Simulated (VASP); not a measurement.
**Geometry relaxation of In₄As₃N (part 3 of 3)**

Continued. System: In₄As₃N (defect cell, 8 atoms in the cell). Method: Kohn-Sham DFT of a periodic cell, PBE, VASP PAW PBE potentials, recommended, no spin polarisation (VASP 6.6.1); cutoff 450 eV, 4×4×4 k-mesh, methfessel-paxton of 0.1 eV. The structure derives from an entry of the Crystallography Open Database.

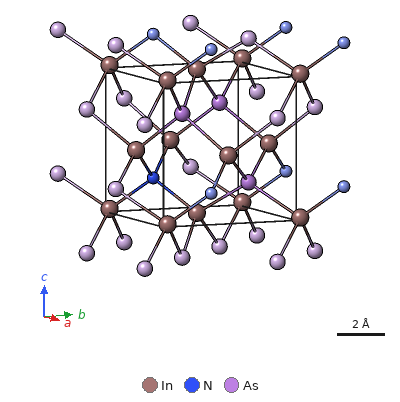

Figure 1. The geometry at step 2, counting from 0 (ball-and-stick view of the cell of the calculation, seen slightly off an axis; neighbours outside the cell are drawn fainter).

## Parts of OUTCAR, continued
```
 the core state eigenenergies are
   1-  1s -27740.1061  2s  -4146.5890  2p  -3720.5729  3s   -780.5411  3p   -641.0956
       3d   -424.7626  4s   -111.8648  4p    -70.3437
   2-  1s -27740.1061  2s  -4146.5890  2p  -3720.5729  3s   -780.5411  3p   -641.0956
       3d   -424.7626  4s   -111.8648  4p    -70.3437
   3-  1s -27740.1061  2s  -4146.5890  2p  -3720.5729  3s   -780.5411  3p   -641.0956
       3d   -424.7626  4s   -111.8648  4p    -70.3437
   4-  1s -27740.1061  2s  -4146.5890  2p  -3720.5729  3s   -780.5411  3p   -641.0956
       3d   -424.7626  4s   -111.8648  4p    -70.3437
   5-  1s   -373.7806
   6-  1s -11708.7051  2s  -1477.2318  2p  -1294.0670  3s   -181.0761  3p   -124.4510
       3d    -31.4583
   7-  1s -11708.7051  2s  -1477.2318  2p  -1294.0670  3s   -181.0761  3p   -124.4510
       3d    -31.4583
   8-  1s -11708.7051  2s  -1477.2318  2p  -1294.0670  3s   -181.0761  3p   -124.4510
       3d    -31.4583

 E-fermi :   3.1833     XC(G=0):  -8.5848

 val. band max:        3.0921974704   @ k =   0.2500   0.2500   0.0000
 cond. band min:       3.2300807139   @ k =   0.0000   0.0000   0.0000
 fundamental gap:      0.1378832435
 Fermi energy:         3.1833314691

 k-point     1 :       0.0000    0.0000    0.0000
  band No.  band energies     occupation
      1     -11.3821      2.00000
      2     -11.0591      2.00000
      3     -11.0591      2.00000
      4     -10.9595      2.00000
      5     -10.9595      2.00000
      6     -10.9595      2.00000
      7     -10.9176      2.00000
      8     -10.9176      2.00000
      9     -10.9176      2.00000
     10     -10.8927      2.00000
     11     -10.8927      2.00000
     12     -10.8927      2.00000
     13     -10.8666      2.00000
     14     -10.8666      2.00000
     15     -10.8343      2.00000
     16     -10.8343      2.00000
     17     -10.8343      2.00000
     18     -10.8340      2.00000
     19     -10.8340      2.00000
     20     -10.8340      2.00000
     21      -9.2654      2.00000
     22      -7.2607      2.00000
     23      -6.1928      2.00000
     24      -6.1928      2.00000
     25      -1.8926      2.00000
     26      -1.8926      2.00000
     27      -1.8926      2.00000
     28       1.0950      2.00000
     29       1.0950      2.00000
     30       1.0950      2.00000
     31       1.4644      2.00000
     32       1.4644      2.00000
     33       1.4644      2.00000
     34       1.6125      2.00000
     35       3.2301      0.29655
     36       3.2301      0.29655
     37       3.2301      0.29655
     38       4.6637     -0.00000
     39       4.6637     -0.00000
     40       5.3552      0.00000
     41       5.3552      0.00000
     42       5.3552      0.00000
     43       5.8932      0.00000

 k-point     2 :       0.2500    0.0000    0.0000
  band No.  band energies     occupation
      1     -11.3790      2.00000
      2     -11.0473      2.00000
      3     -11.0445      2.00000
      4     -10.9728      2.00000
      5     -10.9554      2.00000
      6     -10.9554      2.00000
      7     -10.9319      2.00000
      8     -10.9206      2.00000
      9     -10.9206      2.00000
     10     -10.8966      2.00000
     11     -10.8885      2.00000
     12     -10.8885      2.00000
     13     -10.8682      2.00000
     14     -10.8634      2.00000
     15     -10.8403      2.00000
     16     -10.8388      2.00000
     17     -10.8388      2.00000
     18     -10.8378      2.00000
     19     -10.8347      2.00000
     20     -10.8347      2.00000
     21      -9.2282      2.00000
     22      -7.1944      2.00000
     23      -6.3905      2.00000
     24      -6.1722      2.00000
     25      -1.8316      2.00000
     26      -1.8316      2.00000
     27      -1.4884      2.00000
     28       0.5266      2.00000
     29       0.9320      2.00000
     30       0.9320      2.00000
     31       1.1325      2.00000
     32       1.3769      2.00000
     33       1.5217      2.00000
     34       1.5217      2.00000
     35       2.9117      2.00084
     36       2.9117      2.00084
     37       3.8145     -0.00000
     38       4.9871     -0.00000
     39       5.4191      0.00000
     40       5.6061      0.00000
     41       5.8443      0.00000
     42       5.8443      0.00000
     43       6.4092      0.00000

 k-point     3 :       0.5000    0.0000    0.0000
  band No.  band energies     occupation
      1     -11.3757      2.00000
      2     -11.0274      2.00000
      3     -11.0239      2.00000
      4     -10.9946      2.00000
      5     -10.9527      2.00000
      6     -10.9502      2.00000
      7     -10.9502      2.00000
      8     -10.9247      2.00000
      9     -10.9247      2.00000
     10     -10.9006      2.00000
     11     -10.8835      2.00000
     12     -10.8835      2.00000
     13     -10.8692      2.00000
     14     -10.8580      2.00000
     15     -10.8485      2.00000
     16     -10.8443      2.00000
     17     -10.8443      2.00000
     18     -10.8413      2.00000
     19     -10.8353      2.00000
     20     -10.8353      2.00000
     21      -9.1899      2.00000
     22      -7.0848      2.00000
     23      -6.6232      2.00000
     24      -6.1513      2.00000
     25      -1.7639      2.00000
     26      -1.7639      2.00000
     27      -0.7422      2.00000
     28      -0.3004      2.00000
     29       0.7212      2.00000
     30       0.7212      2.00000
     31       0.8734      2.00000
     32       1.1548      2.00000
     33       1.7288      2.00000
     34       1.7288      2.00000
     35       2.5384      2.00000
     36       2.5384      2.00000
     37       4.6852     -0.00000
     38       4.9804     -0.00000
     39       5.7551      0.00000
     40       5.9938      0.00000
     41       6.2962      0.00000
     42       6.2962      0.00000
     43       8.0114      0.00000

 k-point     4 :       0.2500    0.2500    0.0000
  band No.  band energies     occupation
      1     -11.3766      2.00000
      2     -11.0357      2.00000
      3     -11.0346      2.00000
      4     -10.9793      2.00000
      5     -10.9566      2.00000
      6     -10.9553      2.00000
      7     -10.9343      2.00000
      8     -10.9312      2.00000
      9     -10.9231      2.00000
     10     -10.8941      2.00000
     11     -10.8910      2.00000
     12     -10.8863      2.00000
     13     -10.8656      2.00000
     14     -10.8642      2.00000
     15     -10.8465      2.00000
     16     -10.8401      2.00000
     17     -10.8394      2.00000
     18     -10.8384      2.00000
     19     -10.8382      2.00000
     20     -10.8363      2.00000
     21      -9.1988      2.00000
     22      -7.1095      2.00000
     23      -6.4449      2.00000
     24      -6.2771      2.00000
     25      -1.7915      2.00000
     26      -1.5563      2.00000
     27      -1.5350      2.00000
     28       0.0265      2.00000
     29       0.7119      2.00000
     30       1.0113      2.00000
     31       1.0403      2.00000
     32       1.3742      2.00000
     33       1.5761      2.00000
     34       1.7059      2.00000
     35       2.5215      2.00000
     36       3.0922      2.02662
     37       3.9991     -0.00000
     38       5.3405      0.00000
     39       5.4859      0.00000
     40       5.5973      0.00000
     41       6.1174      0.00000
     42       6.2172      0.00000
     43       6.7131      0.00000

 k-point     5 :       0.5000    0.2500    0.0000
  band No.  band energies     occupation
      1     -11.3743      2.00000
      2     -11.0190      2.00000
      3     -11.0180      2.00000
      4     -10.9966      2.00000
      5     -10.9555      2.00000
      6     -10.9539      2.00000
      7     -10.9498      2.00000
      8     -10.9329      2.00000
      9     -10.9263      2.00000
     10     -10.8967      2.00000
     11     -10.8878      2.00000
     12     -10.8841      2.00000
     13     -10.8650      2.00000
     14     -10.8625      2.00000
     15     -10.8475      2.00000
     16     -10.8455      2.00000
     17     -10.8426      2.00000
     18     -10.8406      2.00000
     19     -10.8390      2.00000
     20     -10.8379      2.00000
     21      -9.1689      2.00000
     22      -6.9602      2.00000
     23      -6.6404      2.00000
     24      -6.3011      2.00000
     25      -1.7371      2.00000
     26      -1.6230      2.00000
     27      -1.0164      2.00000
     28      -0.6017      2.00000
     29       0.6223      2.00000
     30       0.6830      2.00000
     31       1.1888      2.00000
     32       1.3725      2.00000
     33       1.7099      2.00000
     34       1.9753      2.00000
     35       2.1984      2.00000
     36       2.7703      2.00000
     37       4.8279     -0.00000
     38       4.8969     -0.00000
     39       5.7412      0.00000
     40       5.9371      0.00000
     41       6.4273      0.00000
     42       6.7366      0.00000
     43       7.6362      0.00000

 [... the levels of 4 k-points are left out ...]

 k-point    10 :       0.5000    0.5000    0.5000
  band No.  band energies     occupation
      1     -11.3731      2.00000
      2     -11.0146      2.00000
      3     -11.0146      2.00000
      4     -11.0146      2.00000
      5     -10.9546      2.00000
      6     -10.9546      2.00000
      7     -10.9546      2.00000
      8     -10.9344      2.00000
      9     -10.9344      2.00000
     10     -10.8946      2.00000
     11     -10.8946      2.00000
     12     -10.8946      2.00000
     13     -10.8650      2.00000
     14     -10.8650      2.00000
     15     -10.8415      2.00000
     16     -10.8415      2.00000
     17     -10.8415      2.00000
     18     -10.8347      2.00000
     19     -10.8347      2.00000
     20     -10.8347      2.00000
     21      -9.1268      2.00000
     22      -6.5948      2.00000
     23      -6.5948      2.00000
     24      -6.5948      2.00000
     25      -1.9830      2.00000
     26      -1.9830      2.00000
     27      -1.9830      2.00000
     28      -1.3762      2.00000
     29       1.6849      2.00000
     30       1.6849      2.00000
     31       1.6849      2.00000
     32       2.5802      2.00000
     33       2.5802      2.00000
     34       2.5802      2.00000
     35       2.7381      2.00000
     36       3.0827      2.05157
     37       3.0827      2.05157
     38       4.2479     -0.00000
     39       4.2479     -0.00000
     40       4.2479     -0.00000
     41       7.6743      0.00000
     42       8.2740      0.00000
     43       8.2833      0.00000

------------------------ aborting loop because EDIFF is reached ----------------------------------------

  FORCE on cell =-STRESS in cart. coord.  units (eV):
  Direction    XX          YY          ZZ          XY          YZ          ZX
  --------------------------------------------------------------------------------------
  -------------------------------------------------------------------------------------
  Total       -8.9467964     -8.9467964     -8.9467964      0.0000000     -0.0000000      0.0000000
  in kB      -60.4883363    -60.4883363    -60.4883363      0.0000000     -0.0000000      0.0000000
  external PRESSURE =     -60.4883363 kB  Pullay stress =       0.0000000 kB

 VOLUME and BASIS-vectors are now :
 -----------------------------------------------------------------------------
  energy-cutoff  :      450.00
  volume of cell :      236.98
      direct lattice vectors                 reciprocal lattice vectors
     0.000000000 -6.188264000  0.000000000     0.000000000 -0.161596209  0.000000000
     0.000000000  0.000000000 -6.188264000     0.000000000  0.000000000 -0.161596209
     6.188264000  0.000000000  0.000000000     0.161596209  0.000000000  0.000000000

 POSITION                                       TOTAL-FORCE (eV/Angst)
 -----------------------------------------------------------------------------------
      0.15899     -2.93514     -2.93514        -0.003747     -0.003747     -0.003747
      2.93514     -0.15899     -2.93514         0.003747      0.003747     -0.003747
      2.93514     -2.93514     -0.15899         0.003747     -0.003747      0.003747
      0.15899     -0.15899     -0.15899        -0.003747      0.003747      0.003747
      1.54707     -1.54707     -1.54707        -0.000000      0.000000      0.000000
      4.64120     -4.64120     -1.54707        -0.000000      0.000000      0.000000
      4.64120     -1.54707     -4.64120        -0.000000      0.000000      0.000000
      1.54707     -4.64120     -4.64120        -0.000000      0.000000      0.000000
 -----------------------------------------------------------------------------------
    total drift:                               -0.000000      0.000001      0.000001

  FREE ENERGIE OF THE ION-ELECTRON SYSTEM (eV)
  ---------------------------------------------------
  free  energy   TOTEN  =       -32.1672908735 eV

  energy  without entropy=      -32.1705566050  energy(sigma->0) =      -32.16837945

 reached required accuracy - stopping structural energy minimisation
```

## CONTCAR
```
In4As3N
   1.00000000000000
     0.0000000000000000   -6.1882640000000002    0.0000000000000000
     0.0000000000000000    0.0000000000000000   -6.1882640000000002
     6.1882640000000002    0.0000000000000000    0.0000000000000000
  In              N               As
     4     1     3
Direct
     0.4743077640007812    0.4743077640007812    0.0256922359992188
     0.0256922359992188    0.4743077640007812    0.4743077640007812
     0.4743077640007812    0.0256922359992188    0.4743077640007812
     0.0256922359992188    0.0256922359992188    0.0256922359992188
     0.2500000000000000    0.2500000000000000    0.2500000000000000
     0.7500000000000000    0.2500000000000000    0.7500000000000000
     0.2500000000000000    0.7500000000000000    0.7500000000000000
     0.7500000000000000    0.7500000000000000    0.2500000000000000

  0.00000000E+00  0.00000000E+00  0.00000000E+00
  0.00000000E+00  0.00000000E+00  0.00000000E+00
  0.00000000E+00  0.00000000E+00  0.00000000E+00
  0.00000000E+00  0.00000000E+00  0.00000000E+00
  0.00000000E+00  0.00000000E+00  0.00000000E+00
  0.00000000E+00  0.00000000E+00  0.00000000E+00
  0.00000000E+00  0.00000000E+00  0.00000000E+00
  0.00000000E+00  0.00000000E+00  0.00000000E+00
```

## Trajectory as extended XYZ (Å, eV, eV/Å), 5 frames, from step=0 to step=4
```
8
Lattice="0.0000 -6.1883 0.0000 0.0000 0.0000 -6.1883 6.1883 0.0000 0.0000" Properties=species:S:1:pos:R:3:forces:R:3 step=0 energy=-31.22952
In    0.0000   -3.0941   -3.0941    0.9129   0.9129   0.9129
In    3.0941    0.0000   -3.0941   -0.9129  -0.9129   0.9129
In    3.0941   -3.0941    0.0000   -0.9129   0.9129  -0.9129
In    0.0000    0.0000    0.0000    0.9129  -0.9129  -0.9129
N     1.5471   -1.5471   -1.5471    0.0000   0.0000   0.0000
As    4.6412   -4.6412   -1.5471    0.0000   0.0000   0.0000
As    4.6412   -1.5471   -4.6412    0.0000   0.0000   0.0000
As    1.5471   -4.6412   -4.6412    0.0000   0.0000   0.0000
8
Lattice="0.0000 -6.1883 0.0000 0.0000 0.0000 -6.1883 6.1883 0.0000 0.0000" Properties=species:S:1:pos:R:3:forces:R:3 step=1 energy=-31.65995
In    0.0440   -3.0501   -3.0501    0.7001   0.7001   0.7001
In    3.0501   -0.0440   -3.0501   -0.7001  -0.7001   0.7001
In    3.0501   -3.0501   -0.0440   -0.7001   0.7001  -0.7001
In    0.0440   -0.0440   -0.0440    0.7001  -0.7001  -0.7001
N     1.5471   -1.5471   -1.5471    0.0000   0.0000   0.0000
As    4.6412   -4.6412   -1.5471    0.0000   0.0000   0.0000
As    4.6412   -1.5471   -4.6412    0.0000   0.0000   0.0000
As    1.5471   -4.6412   -4.6412    0.0000   0.0000   0.0000
8
Lattice="0.0000 -6.1883 0.0000 0.0000 0.0000 -6.1883 6.1883 0.0000 0.0000" Properties=species:S:1:pos:R:3:forces:R:3 step=2 energy=-32.13540
In    0.1310   -2.9631   -2.9631    0.1968   0.1968   0.1968
In    2.9631   -0.1310   -2.9631   -0.1968  -0.1968   0.1968
In    2.9631   -2.9631   -0.1310   -0.1968   0.1968  -0.1968
In    0.1310   -0.1310   -0.1310    0.1968  -0.1968  -0.1968
N     1.5471   -1.5471   -1.5471    0.0000   0.0000   0.0000
As    4.6412   -4.6412   -1.5471    0.0000   0.0000   0.0000
As    4.6412   -1.5471   -4.6412    0.0000   0.0000   0.0000
As    1.5471   -4.6412   -4.6412    0.0000   0.0000   0.0000
8
Lattice="0.0000 -6.1883 0.0000 0.0000 0.0000 -6.1883 6.1883 0.0000 0.0000" Properties=species:S:1:pos:R:3:forces:R:3 step=3 energy=-32.16623
In    0.1650   -2.9291   -2.9291   -0.0423  -0.0423  -0.0423
In    2.9291   -0.1650   -2.9291    0.0423   0.0423  -0.0423
In    2.9291   -2.9291   -0.1650    0.0423  -0.0423   0.0423
In    0.1650   -0.1650   -0.1650   -0.0423   0.0423   0.0423
N     1.5471   -1.5471   -1.5471    0.0000   0.0000   0.0000
As    4.6412   -4.6412   -1.5471    0.0000   0.0000   0.0000
As    4.6412   -1.5471   -4.6412    0.0000   0.0000   0.0000
As    1.5471   -4.6412   -4.6412    0.0000   0.0000   0.0000
8
Lattice="0.0000 -6.1883 0.0000 0.0000 0.0000 -6.1883 6.1883 0.0000 0.0000" Properties=species:S:1:pos:R:3:forces:R:3 step=4 energy=-32.16729
In    0.1590   -2.9351   -2.9351   -0.0037  -0.0037  -0.0037
In    2.9351   -0.1590   -2.9351    0.0037   0.0037  -0.0037
In    2.9351   -2.9351   -0.1590    0.0037  -0.0037   0.0037
In    0.1590   -0.1590   -0.1590   -0.0037   0.0037   0.0037
N     1.5471   -1.5471   -1.5471    0.0000   0.0000   0.0000
As    4.6412   -4.6412   -1.5471    0.0000   0.0000   0.0000
As    4.6412   -1.5471   -4.6412    0.0000   0.0000   0.0000
As    1.5471   -4.6412   -4.6412    0.0000   0.0000   0.0000
```

This output came from the following input.

## INCAR
```
  PREC = Normal
  ENCUT = 450
  EDIFF = 1E-6
  ISMEAR = 1
  SIGMA = 0.1
  LREAL = Auto
  LASPH = True
  NELM = 80
  ALGO = Normal
  ISIF = 2
  LWAVE = False
  LCHARG = False
  GGA = PE
  IBRION = 2
  NSW = 70
  EDIFFG = -0.025
  ICORELEVEL = 1
```

## KPOINTS
```
regular mesh
0
Gamma
  4 4 4
```

## POSCAR
```
In4As3N
1.0
    0.0000000000     -6.1882640000      0.0000000000
    0.0000000000      0.0000000000     -6.1882640000
    6.1882640000      0.0000000000      0.0000000000
In N As
4 1 3
Direct
    0.5000000000      0.5000000000      0.0000000000
    0.0000000000      0.5000000000      0.5000000000
    0.5000000000      0.0000000000      0.5000000000
    0.0000000000      0.0000000000      0.0000000000
    0.2500000000      0.2500000000      0.2500000000
    0.7500000000      0.2500000000      0.7500000000
    0.2500000000      0.7500000000      0.7500000000
    0.7500000000      0.7500000000      0.2500000000
```

Run as:
```bash
cat potpaw_PBE.64/In_d/POTCAR potpaw_PBE.64/N/POTCAR potpaw_PBE.64/As/POTCAR > POTCAR
mpirun -np 1 vasp_std > vasp.out
```

## Key numbers

```tsv
quantity	value
outcome	converged
electrons treated	72
free energy	−32.1673 eV
Fermi energy	3.183 eV
gap on the k-point mesh	none (metallic)
pressure	−6.05 GPa
final volume	236.98 Å³
largest force (length of the vector) at the end	0.006 eV/Å
hardware	1 thread of Intel Xeon (Sapphire Rapids), 360 GiB of memory available, shared host
wall time	3.2 min
peak memory	0.21 GiB
```

Refining the calculation:

The output of the VASP run above holds a warning:

```
You have a (more or less) 'small supercell' and for smaller cells
it is recommended to use the reciprocal-space projection scheme!
The real-space optimization is not efficient for small cells and it
is also less accurate ...
Therefore, set LREAL=.FALSE. in the INCAR file.
```

LREAL = Auto evaluates the projectors on a real-space grid. That approximation is meant to save time in large cells, and LREAL = .FALSE. avoids its error.

The run was repeated with this line in the INCAR, all else as before:

```
LREAL = .FALSE.
```

The warning no longer appears.

|  | first run | second run |
| --- | --- | --- |
| energy per atom, σ → 0 (eV) | -4.0210 | -4.0207 |
| pressure (GPa) | -6.05 | -6.05 |

Here the values hardly move, which could only be known by checking.

Both runs used VASP 6.6.1, the later one in a build with local bug fixes. The second took 164 s on one core of an Intel Xeon 6975P-C, on a shared host.
